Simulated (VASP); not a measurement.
Run report: GaBPN, geometry relaxation (part 5 of 6)

GaBPN (interface cell, 16 atoms in the cell); Kohn-Sham DFT of a periodic cell, LDA, VASP PAW LDA potentials, recommended, no spin polarisation (VASP 6.6.1); cutoff 220 eV, 3×2×1 k-mesh, Gaussian smearing of 0.05 eV. 

Geometry of the input (Å; fractional positions):
```
3.1958  0.0000  -0.0000
0.0000  4.5196  0.0000
-0.0000  0.0000  12.7834
B  0.0000  0.0000  0.0000
B  0.5000  0.5000  0.1258
B  -0.0000  0.0000  0.2515
B  0.5000  0.5000  0.3773
P  -0.0000  0.2500  0.1258
P  0.5000  0.7500  -0.0000
P  -0.0000  0.2500  0.3773
P  0.5000  0.7500  0.2515
Ga -0.0000  0.0000  0.5031
Ga 0.5000  0.5000  0.6273
Ga -0.0000  0.0000  0.7515
Ga 0.5000  0.5000  0.8758
N  -0.0000  0.2500  0.6273
N  0.5000  0.7500  0.5031
N  -0.0000  0.2500  0.8758
N  0.5000  0.7500  0.7515
```

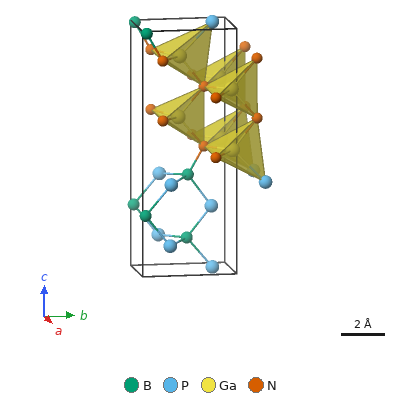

Fig. 1: The geometry at step 13, counting from 0 (polyhedral view of the cell of the calculation, seen slightly off an axis; polyhedra are completed across the faces of the cell).

### Trajectory as extended XYZ, continued
```
16
Lattice="3.1958 0.0000 0.0000 0.0000 4.5196 0.0000 0.0000 0.0000 11.6588" Properties=species:S:1:pos:R:3:forces:R:3 step=4 energy=-111.57440
B     0.0000    0.1315   11.5328    0.0000  -0.4133   1.3612
B     1.5979    2.2162    1.5073    0.0000   1.3604   0.2154
B     0.0000    4.4761    2.8944    0.0000   1.3414  -0.2045
B     1.5979    2.3880    4.5294    0.0000  -0.2534  -1.1714
P     0.0000    1.1911    1.4292    0.0000  -0.5090   0.2038
P     1.5979    3.5724    0.1178    0.0000  -0.3411  -0.4942
P     0.0000    1.3097    4.2865    0.0000  -0.3308   0.5370
P     1.5979    3.4488    2.9725    0.0000  -0.4722  -0.1372
Ga    0.0000    4.3441    5.9524    0.0000   0.5862  -0.7657
Ga    1.5979    2.1873    7.2793    0.0000  -0.1395  -0.0673
Ga    0.0000    4.4445    8.7916    0.0000  -0.1166   0.0577
Ga    1.5979    2.0816   10.1178    0.0000   0.5945   0.7414
N     0.0000    1.1811    7.3586    0.0000  -0.9903   0.4121
N     1.5979    3.2626    5.7394    0.0000   0.2744   1.7199
N     0.0000    1.0003   10.3315    0.0000   0.4241  -1.9537
N     1.5979    3.4409    8.7154    0.0000  -1.0148  -0.4546
16
Lattice="3.1958 0.0000 0.0000 0.0000 4.5196 0.0000 0.0000 0.0000 11.6907" Properties=species:S:1:pos:R:3:forces:R:3 step=5 energy=-111.68674
B     0.0000    0.1099   11.5859    0.0000   0.3733   0.2176
B     1.5979    2.2263    1.5027    0.0000   0.8487   0.3110
B     0.0000    4.4861    2.9104    0.0000   0.8341  -0.2898
B     1.5979    2.3666    4.5190    0.0000   0.4970  -0.0388
P     0.0000    1.1770    1.4409    0.0000  -0.0752  -0.0127
P     1.5979    3.5597    0.1221    0.0000  -0.1583  -0.6653
P     0.0000    1.2956    4.2955    0.0000  -0.1072   0.6578
P     1.5979    3.4353    2.9723    0.0000  -0.0609   0.0767
Ga    0.0000    4.3593    5.9760    0.0000   0.2941  -0.8853
Ga    1.5979    2.2045    7.3069    0.0000  -0.4864  -0.2036
Ga    0.0000    4.4623    8.8090    0.0000  -0.4824   0.1752
Ga    1.5979    2.0953   10.1371    0.0000   0.3470   0.9043
N     0.0000    1.1681    7.3693    0.0000  -0.5142   0.4556
N     1.5979    3.2822    5.7773    0.0000  -0.4473   0.4503
N     0.0000    1.0201   10.3388    0.0000  -0.3295  -0.6590
N     1.5979    3.4279    8.7490    0.0000  -0.5326  -0.4939
16
Lattice="3.1958 0.0000 0.0000 0.0000 4.5196 0.0000 0.0000 0.0000 11.7652" Properties=species:S:1:pos:R:3:forces:R:3 step=6 energy=-111.85974
B     0.0000    0.1306   11.6638    0.0000   0.0486  -0.2214
B     1.5979    2.2596    1.5275    0.0000   0.2901  -0.1581
B     0.0000    4.5189    2.9148    0.0000   0.2981   0.1988
B     1.5979    2.3926    4.5515    0.0000  -0.0356   0.0600
P     0.0000    1.1771    1.4477    0.0000   0.6358   0.0346
P     1.5979    3.5560    0.0937    0.0000   0.3608   0.3087
P     0.0000    1.2944    4.3514    0.0000   0.3741  -0.2644
P     1.5979    3.4359    2.9964    0.0000   0.6276   0.0034
Ga    0.0000    4.3681    5.9748    0.0000  -0.1377   0.3053
Ga    1.5979    2.1800    7.3430    0.0000  -0.5039   0.2400
Ga    0.0000    4.4378    8.8740    0.0000  -0.5115  -0.2838
Ga    1.5979    2.1067   10.2419    0.0000  -0.1462  -0.3562
N     0.0000    1.1495    7.4378    0.0000  -0.7002  -0.0532
N     1.5979    3.2588    5.8280    0.0000   0.0806   0.1343
N     0.0000    1.0016   10.3817    0.0000   0.0140   0.0517
N     1.5979    3.4085    8.7815    0.0000  -0.6947   0.0003
16
Lattice="3.1958 0.0000 0.0000 0.0000 4.5196 0.0000 0.0000 0.0000 11.7681" Properties=species:S:1:pos:R:3:forces:R:3 step=7 energy=-111.86001
B     0.0000    0.1315   11.6669    0.0000   0.0351  -0.2401
B     1.5979    2.2609    1.5285    0.0000   0.2678  -0.1778
B     0.0000    0.0006    2.9149    0.0000   0.2767   0.2191
B     1.5979    2.3936    4.5527    0.0000  -0.0568   0.0650
P     0.0000    1.1772    1.4479    0.0000   0.6636   0.0363
P     1.5979    3.5559    0.0926    0.0000   0.3842   0.3502
P     0.0000    1.2943    4.3535    0.0000   0.3953  -0.3035
P     1.5979    3.4359    2.9974    0.0000   0.6546   0.0007
Ga    0.0000    4.3685    5.9748    0.0000  -0.1587   0.3561
Ga    1.5979    2.1790    7.3444    0.0000  -0.5043   0.2581
Ga    0.0000    4.4369    8.8766    0.0000  -0.5122  -0.3029
Ga    1.5979    2.1071   10.2460    0.0000  -0.1702  -0.4095
N     0.0000    1.1487    7.4404    0.0000  -0.7062  -0.0735
N     1.5979    3.2579    5.8300    0.0000   0.1020   0.1205
N     0.0000    1.0009   10.3833    0.0000   0.0289   0.0814
N     1.5979    3.4078    8.7828    0.0000  -0.6999   0.0200
16
Lattice="3.1958 0.0000 0.0000 0.0000 4.5196 0.0000 0.0000 0.0000 11.8164" Properties=species:S:1:pos:R:3:forces:R:3 step=8 energy=-111.98994
B     0.0000    0.1433   11.7066    0.0000   0.1017   0.0866
B     1.5979    2.2889    1.5347    0.0000   0.2668  -0.0847
B     0.0000    0.0286    2.9292    0.0000   0.2706   0.1349
B     1.5979    2.4041    4.5760    0.0000   0.0656  -0.0712
P     0.0000    1.2054    1.4543    0.0000   0.4421  -0.1336
P     1.5979    3.5703    0.0935    0.0000   0.2867   0.2043
P     0.0000    1.3105    4.3726    0.0000   0.2626  -0.1954
P     1.5979    3.4640    3.0123    0.0000   0.4738   0.0947
Ga    0.0000    4.3661    5.9950    0.0000  -0.2246   0.2843
Ga    1.5979    2.1454    7.3803    0.0000  -0.4233  -0.0421
Ga    0.0000    4.4030    8.9046    0.0000  -0.3656   0.0539
Ga    1.5979    2.1056   10.2907    0.0000  -0.2374  -0.3057
N     0.0000    1.1095    7.4786    0.0000  -0.4750  -0.2155
N     1.5979    3.2506    5.8659    0.0000   0.0374   0.1772
N     0.0000    0.9929   10.4180    0.0000  -0.0152  -0.1848
N     1.5979    3.3684    8.8082    0.0000  -0.4663   0.1973
16
Lattice="3.1958 0.0000 0.0000 0.0000 4.5196 0.0000 0.0000 0.0000 11.9008" Properties=species:S:1:pos:R:3:forces:R:3 step=9 energy=-112.08188
B     0.0000    0.1640   11.7760    0.0000   0.1681   0.5889
B     1.5979    2.3379    1.5457    0.0000   0.2567   0.0760
B     0.0000    0.0777    2.9541    0.0000   0.2532  -0.0085
B     1.5979    2.4224    4.6168    0.0000   0.2562  -0.2529
P     0.0000    1.2547    1.4653    0.0000   0.1027  -0.3658
P     1.5979    3.5956    0.0949    0.0000   0.1367  -0.0301
P     0.0000    1.3387    4.4061    0.0000   0.0456  -0.0249
P     1.5979    3.5130    3.0384    0.0000   0.1864   0.2197
Ga    0.0000    4.3621    6.0302    0.0000  -0.3546   0.1809
Ga    1.5979    2.0867    7.4433    0.0000  -0.3123  -0.5289
Ga    0.0000    4.3437    8.9535    0.0000  -0.1765   0.6065
Ga    1.5979    2.1029   10.3688    0.0000  -0.3675  -0.1524
N     0.0000    1.0410    7.5453    0.0000  -0.0580  -0.4818
N     1.5979    3.2377    5.9289    0.0000  -0.0492   0.2104
N     0.0000    0.9789   10.4785    0.0000  -0.0409  -0.5697
N     1.5979    3.2997    8.8524    0.0000  -0.0466   0.5323
16
Lattice="3.1958 0.0000 0.0000 0.0000 4.5196 0.0000 0.0000 0.0000 11.8457" Properties=species:S:1:pos:R:3:forces:R:3 step=10 energy=-112.16288
B     0.0000    0.1733   11.7255    0.0000   0.1366   0.3966
B     1.5979    2.3577    1.5396    0.0000   0.1317   0.0972
B     0.0000    0.0975    2.9416    0.0000   0.1384  -0.0823
B     1.5979    2.4322    4.5943    0.0000   0.1887  -0.1876
P     0.0000    1.2724    1.4533    0.0000   0.1534  -0.2392
P     1.5979    3.6059    0.0943    0.0000   0.1223  -0.1011
P     0.0000    1.3486    4.3860    0.0000   0.0614   0.0614
P     1.5979    3.5318    3.0291    0.0000   0.1998   0.1516
Ga    0.0000    4.3555    6.0025    0.0000  -0.4178   0.0582
Ga    1.5979    2.0629    7.4042    0.0000  -0.2853  -0.4354
Ga    0.0000    4.3216    8.9161    0.0000  -0.2052   0.4966
Ga    1.5979    2.0966   10.3199    0.0000  -0.4251  -0.0342
N     0.0000    1.0177    7.5074    0.0000   0.0758  -0.3634
N     1.5979    3.2328    5.9114    0.0000   0.0208   0.1058
N     0.0000    0.9738   10.4170    0.0000   0.0135  -0.3322
N     1.5979    3.2765    8.8132    0.0000   0.0908   0.4081
16
Lattice="3.1958 0.0000 0.0000 0.0000 4.5196 0.0000 0.0000 0.0000 11.7501" Properties=species:S:1:pos:R:3:forces:R:3 step=11 energy=-112.22078
B     0.0000    0.1893   11.6379    0.0000   0.0718   0.0537
B     1.5979    2.3921    1.5291    0.0000  -0.0996   0.1444
B     0.0000    0.1318    2.9199    0.0000  -0.0785  -0.2269
B     1.5979    2.4492    4.5553    0.0000   0.0688  -0.0739
P     0.0000    1.3030    1.4326    0.0000   0.2504  -0.0156
P     1.5979    3.6237    0.0932    0.0000   0.1121  -0.2320
P     0.0000    1.3658    4.3512    0.0000   0.1064   0.2234
P     1.5979    3.5645    3.0128    0.0000   0.2289   0.0340
Ga    0.0000    4.3440    5.9545    0.0000  -0.5658  -0.1960
Ga    1.5979    2.0215    7.3367    0.0000  -0.2280  -0.2803
Ga    0.0000    4.2835    8.8514    0.0000  -0.2585   0.3104
Ga    1.5979    2.0856   10.2353    0.0000  -0.5630   0.2087
N     0.0000    0.9773    7.4420    0.0000   0.3412  -0.1185
N     1.5979    3.2242    5.8808    0.0000   0.1387  -0.0730
N     0.0000    0.9648   10.3106    0.0000   0.1139   0.0873
N     1.5979    3.2363    8.7452    0.0000   0.3614   0.1544
16
Lattice="3.1958 0.0000 0.0000 0.0000 4.5196 0.0000 0.0000 0.0000 11.7571" Properties=species:S:1:pos:R:3:forces:R:3 step=12 energy=-112.24849
B     0.0000    0.1944   11.6476    0.0000   0.0819  -0.0291
B     1.5979    2.3978    1.5334    0.0000   0.0464   0.0818
B     0.0000    0.1380    2.9176    0.0000   0.0555  -0.1467
B     1.5979    2.4545    4.5561    0.0000   0.0703  -0.0205
P     0.0000    1.3149    1.4311    0.0000   0.1383   0.0550
P     1.5979    3.6300    0.0885    0.0000  -0.0246  -0.1318
P     0.0000    1.3718    4.3584    0.0000  -0.0245   0.1263
P     1.5979    3.5764    3.0172    0.0000   0.1099  -0.0511
Ga    0.0000    4.3301    5.9542    0.0000  -0.3076  -0.0894
Ga    1.5979    2.0076    7.3337    0.0000   0.0014  -0.0511
Ga    0.0000    4.2697    8.8646    0.0000  -0.0426   0.0717
Ga    1.5979    2.0718   10.2453    0.0000  -0.3105   0.1006
N     0.0000    0.9750    7.4429    0.0000   0.0714  -0.0156
N     1.5979    3.2251    5.8868    0.0000   0.0312  -0.1167
N     0.0000    0.9650   10.3134    0.0000   0.0189   0.1739
N     1.5979    3.2344    8.7542    0.0000   0.0848   0.0428
16
Lattice="3.1958 0.0000 0.0000 0.0000 4.5196 0.0000 0.0000 0.0000 11.7619" Properties=species:S:1:pos:R:3:forces:R:3 step=13 energy=-112.25409
B     0.0000    0.1978   11.6541    0.0000   0.0887  -0.0846
B     1.5979    2.4017    1.5363    0.0000   0.1437   0.0405
B     0.0000    0.1422    2.9160    0.0000   0.1445  -0.0936
B     1.5979    2.4580    4.5566    0.0000   0.0714   0.0155
P     0.0000    1.3230    1.4301    0.0000   0.0623   0.1029
P     1.5979    3.6342    0.0853    0.0000  -0.1160  -0.0633
P     0.0000    1.3759    4.3633    0.0000  -0.1120   0.0599
P     1.5979    3.5845    3.0201    0.0000   0.0294  -0.1084
Ga    0.0000    4.3207    5.9540    0.0000  -0.1320  -0.0173
Ga    1.5979    1.9982    7.3316    0.0000   0.1486   0.0913
Ga    0.0000    4.2604    8.8735    0.0000   0.0965  -0.0790
Ga    1.5979    2.0625   10.2520    0.0000  -0.1393   0.0283
N     0.0000    0.9735    7.4436    0.0000  -0.1023   0.0472
N     1.5979    3.2257    5.8908    0.0000  -0.0433  -0.1455
N     0.0000    0.9652   10.3153    0.0000  -0.0468   0.2313
N     1.5979    3.2332    8.7603    0.0000  -0.0933  -0.0253
16
Lattice="3.1958 0.0000 0.0000 0.0000 4.5196 0.0000 0.0000 0.0000 11.7546" Properties=species:S:1:pos:R:3:forces:R:3 step=14 energy=-112.25946
B     0.0000    0.2010   11.6455    0.0000  -0.0154   0.0642
B     1.5979    2.4063    1.5370    0.0000   0.0917  -0.0026
B     0.0000    0.1469    2.9111    0.0000   0.0852  -0.0239
B     1.5979    2.4608    4.5537    0.0000  -0.0147  -0.0657
P     0.0000    1.3270    1.4310    0.0000   0.0690   0.0362
P     1.5979    3.6330    0.0828    0.0000  -0.0612  -0.0426
P     0.0000    1.3747    4.3629    0.0000  -0.0695   0.0312
P     1.5979    3.5878    3.0163    0.0000   0.0596  -0.0668
Ga    0.0000    4.3146    5.9490    0.0000  -0.0350   0.0101
Ga    1.5979    1.9985    7.3275    0.0000   0.0870   0.0561
Ga    0.0000    4.2595    8.8679    0.0000   0.0746  -0.0360
Ga    1.5979    2.0563   10.2472    0.0000  -0.0458   0.0051
N     0.0000    0.9706    7.4392    0.0000  -0.0754   0.0157
N     1.5979    3.2249    5.8844    0.0000  -0.0400  -0.0356
N     0.0000    0.9642   10.3134    0.0000  -0.0332   0.0440
N     1.5979    3.2307    8.7552    0.0000  -0.0768   0.0106
16
Lattice="3.1958 0.0000 0.0000 0.0000 4.5196 0.0000 0.0000 0.0000 11.7503" Properties=species:S:1:pos:R:3:forces:R:3 step=15 energy=-112.26039
B     0.0000    0.2028   11.6405    0.0000  -0.0771   0.1524
B     1.5979    2.4089    1.5374    0.0000   0.0612  -0.0282
B     0.0000    0.1496    2.9083    0.0000   0.0503   0.0173
B     1.5979    2.4624    4.5520    0.0000  -0.0652  -0.1135
P     0.0000    1.3294    1.4315    0.0000   0.0737  -0.0025
P     1.5979    3.6323    0.0813    0.0000  -0.0301  -0.0307
P     0.0000    1.3740    4.3627    0.0000  -0.0454   0.0145
P     1.5979    3.5897    3.0141    0.0000   0.0776  -0.0425
Ga    0.0000    4.3110    5.9462    0.0000   0.0221   0.0260
Ga    1.5979    1.9987    7.3251    0.0000   0.0519   0.0361
Ga    0.0000    4.2590    8.8647    0.0000   0.0621  -0.0118
Ga    1.5979    2.0527   10.2443    0.0000   0.0089  -0.0082
N     0.0000    0.9690    7.4367    0.0000  -0.0602  -0.0023
N     1.5979    3.2244    5.8806    0.0000  -0.0380   0.0285
N     0.0000    0.9636   10.3123    0.0000  -0.0242  -0.0661
N     1.5979    3.2292    8.7521    0.0000  -0.0675   0.0311
16
Lattice="3.1958 0.0000 0.0000 0.0000 4.5196 0.0000 0.0000 0.0000 11.7550" Properties=species:S:1:pos:R:3:forces:R:3 step=16 energy=-112.26248
B     0.0000    0.2019   11.6486    0.0000  -0.0441   0.0701
B     1.5979    2.4120    1.5378    0.0000   0.0422  -0.0342
B     0.0000    0.1524    2.9089    0.0000   0.0399   0.0184
B     1.5979    2.4617    4.5509    0.0000  -0.0401  -0.0627
P     0.0000    1.3326    1.4326    0.0000   0.0556  -0.0052
P     1.5979    3.6311    0.0797    0.0000  -0.0050  -0.0074
P     0.0000    1.3725    4.3656    0.0000  -0.0157  -0.0036
P     1.5979    3.5928    3.0136    0.0000   0.0564  -0.0138
Ga    0.0000    4.3096    5.9488    0.0000   0.0232   0.0289
Ga    1.5979    2.0001    7.3291    0.0000  -0.0044   0.0121
Ga    0.0000    4.2603    8.8679    0.0000   0.0008   0.0043
Ga    1.5979    2.0508   10.2487    0.0000   0.0138  -0.0164
N     0.0000    0.9665    7.4397    0.0000  -0.0126  -0.0217
N     1.5979    3.2232    5.8828    0.0000  -0.0488  -0.0148
N     0.0000    0.9627   10.3162    0.0000  -0.0431   0.0030
N     1.5979    3.2266    8.7565    0.0000  -0.0183   0.0432
16
Lattice="3.1958 0.0000 0.0000 0.0000 4.5196 0.0000 0.0000 0.0000 11.7590" Properties=species:S:1:pos:R:3:forces:R:3 step=17 energy=-112.26320
B     0.0000    0.2011   11.6556    0.0000  -0.0161  -0.0011
B     1.5979    2.4147    1.5382    0.0000   0.0254  -0.0393
B     0.0000    0.1549    2.9094    0.0000   0.0305   0.0193
B     1.5979    2.4610    4.5499    0.0000  -0.0188  -0.0185
P     0.0000    1.3354    1.4336    0.0000   0.0394  -0.0078
P     1.5979    3.6301    0.0784    0.0000   0.0169   0.0134
P     0.0000    1.3711    4.3682    0.0000   0.0102  -0.0199
P     1.5979    3.5955    3.0132    0.0000   0.0376   0.0111
Ga    0.0000    4.3083    5.9510    0.0000   0.0256   0.0319
Ga    1.5979    2.0013    7.3325    0.0000  -0.0536  -0.0092
Ga    0.0000    4.2614    8.8707    0.0000  -0.0519   0.0188
Ga    1.5979    2.0492   10.2525    0.0000   0.0191  -0.0239
N     0.0000    0.9643    7.4423    0.0000   0.0288  -0.0390
N     1.5979    3.2221    5.8846    0.0000  -0.0581  -0.0520
N     0.0000    0.9618   10.3197    0.0000  -0.0593   0.0621
N     1.5979    3.2244    8.7603    0.0000   0.0244   0.0542
16
Lattice="3.1958 0.0000 0.0000 0.0000 4.5196 0.0000 0.0000 0.0000 11.7598" Properties=species:S:1:pos:R:3:forces:R:3 step=18 energy=-112.26322
B     0.0000    0.2009   11.6569    0.0000  -0.0111  -0.0137
B     1.5979    2.4152    1.5383    0.0000   0.0227  -0.0403
B     0.0000    0.1553    2.9095    0.0000   0.0293   0.0195
B     1.5979    2.4609    4.5498    0.0000  -0.0150  -0.0106
P     0.0000    1.3360    1.4338    0.0000   0.0370  -0.0082
P     1.5979    3.6299    0.0781    0.0000   0.0208   0.0169
P     0.0000    1.3708    4.3686    0.0000   0.0147  -0.0227
P     1.5979    3.5960    3.0131    0.0000   0.0348   0.0153
Ga    0.0000    4.3080    5.9514    0.0000   0.0259   0.0326
Ga    1.5979    2.0015    7.3332    0.0000  -0.0623  -0.0129
Ga    0.0000    4.2616    8.8712    0.0000  -0.0613   0.0215
Ga    1.5979    2.0489   10.2532    0.0000   0.0201  -0.0252
N     0.0000    0.9639    7.4428    0.0000   0.0355  -0.0422
N     1.5979    3.2219    5.8850    0.0000  -0.0602  -0.0589
N     0.0000    0.9617   10.3203    0.0000  -0.0625   0.0727
N     1.5979    3.2240    8.7610    0.0000   0.0314   0.0563
16
Lattice="3.1958 0.0000 0.0000 0.0000 4.5196 0.0000 0.0000 0.0000 11.7629" Properties=species:S:1:pos:R:3:forces:R:3 step=19 energy=-112.26402
B     0.0000    0.2001   11.6613    0.0000  -0.0007   0.0048
B     1.5979    2.4174    1.5374    0.0000   0.0206  -0.0073
B     0.0000    0.1577    2.9105    0.0000   0.0219  -0.0003
B     1.5979    2.4601    4.5491    0.0000  -0.0033  -0.0155
P     0.0000    1.3388    1.4342    0.0000   0.0042  -0.0097
P     1.5979    3.6299    0.0778    0.0000   0.0215   0.0128
P     0.0000    1.3705    4.3697    0.0000   0.0201  -0.0164
P     1.5979    3.5987    3.0134    0.0000   0.0037   0.0090
Ga    0.0000    4.3080    5.9541    0.0000  -0.0123  -0.0132
Ga    1.5979    2.0004    7.3352    0.0000  -0.0158  -0.0159
Ga    0.0000    4.2604    8.8741    0.0000  -0.0197   0.0196
Ga    1.5979    2.0485   10.2553    0.0000  -0.0125   0.0187
N     0.0000    0.9637    7.4435    0.0000   0.0155   0.0222
N     1.5979    3.2194    5.8846    0.0000  -0.0294  -0.0068
N     0.0000    0.9593   10.3252    0.0000  -0.0281   0.0132
N     1.5979    3.2236    8.7655    0.0000   0.0140  -0.0153
16
Lattice="3.1958 0.0000 0.0000 0.0000 4.5196 0.0000 0.0000 0.0000 11.7636" Properties=species:S:1:pos:R:3:forces:R:3 step=20 energy=-112.26406
B     0.0000    0.2000   11.6623    0.0000   0.0019   0.0088
B     1.5979    2.4180    1.5372    0.0000   0.0206  -0.0001
B     0.0000    0.1582    2.9108    0.0000   0.0208  -0.0048
B     1.5979    2.4599    4.5490    0.0000  -0.0005  -0.0164
P     0.0000    1.3394    1.4343    0.0000  -0.0028  -0.0100
P     1.5979    3.6299    0.0777    0.0000   0.0218   0.0116
P     0.0000    1.3704    4.3699    0.0000   0.0214  -0.0149
P     1.5979    3.5993    3.0135    0.0000  -0.0030   0.0073
Ga    0.0000    4.3080    5.9548    0.0000  -0.0203  -0.0227
Ga    1.5979    2.0001    7.3357    0.0000  -0.0065  -0.0165
Ga    0.0000    4.2601    8.8747    0.0000  -0.0116   0.0196
Ga    1.5979    2.0484   10.2558    0.0000  -0.0195   0.0278
N     0.0000    0.9637    7.4436    0.0000   0.0112   0.0366
N     1.5979    3.2188    5.8845    0.0000  -0.0229   0.0049
N     0.0000    0.9587   10.3263    0.0000  -0.0209   0.0000
N     1.5979    3.2236    8.7665    0.0000   0.0103  -0.0312
16
Lattice="3.1958 0.0000 0.0000 0.0000 4.5196 0.0000 0.0000 0.0000 11.7611" Properties=species:S:1:pos:R:3:forces:R:3 step=21 energy=-112.26428
B     0.0000    0.1998   11.6605    0.0000   0.0012   0.0083
B     1.5979    2.4191    1.5366    0.0000   0.0029   0.0055
B     0.0000    0.1594    2.9101    0.0000   0.0013  -0.0062
B     1.5979    2.4597    4.5471    0.0000   0.0020  -0.0053
P     0.0000    1.3399    1.4337    0.0000   0.0100  -0.0042
P     1.5979    3.6306    0.0780    0.0000   0.0124   0.0027
P     0.0000    1.3710    4.3685    0.0000   0.0109  -0.0043
P     1.5979    3.5998    3.0130    0.0000   0.0108  -0.0018
Ga    0.0000    4.3074    5.9530    0.0000  -0.0058  -0.0016
Ga    1.5979    1.9996    7.3337    0.0000  -0.0108   0.0019
Ga    0.0000    4.2595    8.8736    0.0000  -0.0118   0.0017
Ga    1.5979    2.0477   10.2544    0.0000  -0.0069   0.0052
N     0.0000    0.9640    7.4430    0.0000  -0.0067   0.0180
N     1.5979    3.2176    5.8830    0.0000  -0.0032  -0.0037
N     0.0000    0.9575   10.3246    0.0000   0.0004  -0.0017
N     1.5979    3.2238    8.7642    0.0000  -0.0067  -0.0147
```

(Continued in part 6 of 6.)

Cost: the LDA cell relaxation behind this (16 atoms in its input) took 55 s of wall time on 8 MPI ranks of AMD EPYC 7R13 (Zen 3). Launch command: `mpirun -np 8 vasp_std > vasp.out`. The host was shared with other jobs.

A closer look at the VASP input:

There is a fault in the input of the VASP run above. ENCUT = 220 eV lies below the default cutoff (ENMAX) of the N potential. An incomplete basis shows most in the stress, where it acts as a false pressure (Pulay stress), and so also in a relaxed cell. The usual choice for stresses is about 1.3 times the largest ENMAX.

The run was repeated with this line in the INCAR, and nothing else changed:

```
ENCUT = 520
```

|  | first run | second run |
| --- | --- | --- |
| relaxed volume per atom (Å³) | 10.62 | 11.40 |
| relaxed length of the third cell vector (Å) | 11.761 | 12.626 |
| gap on the k mesh (eV) | 1.17 | 1.39 |

With the change the relaxed volume per atom grows by 0.78 Å³ (7.3 %) and the gap rises by 0.22 eV. As far as this setting goes, the second run's values are the better ones. The other settings and the input cell are as before, and weren't tested. Both runs hold part of the cell fixed (LATTICE_CONSTRAINTS).

Both runs used VASP 6.6.1, the later one in a build with local bug fixes that don't change this comparison. The second took 14 min on one core of an Intel Xeon Platinum 8259CL, on a shared host.
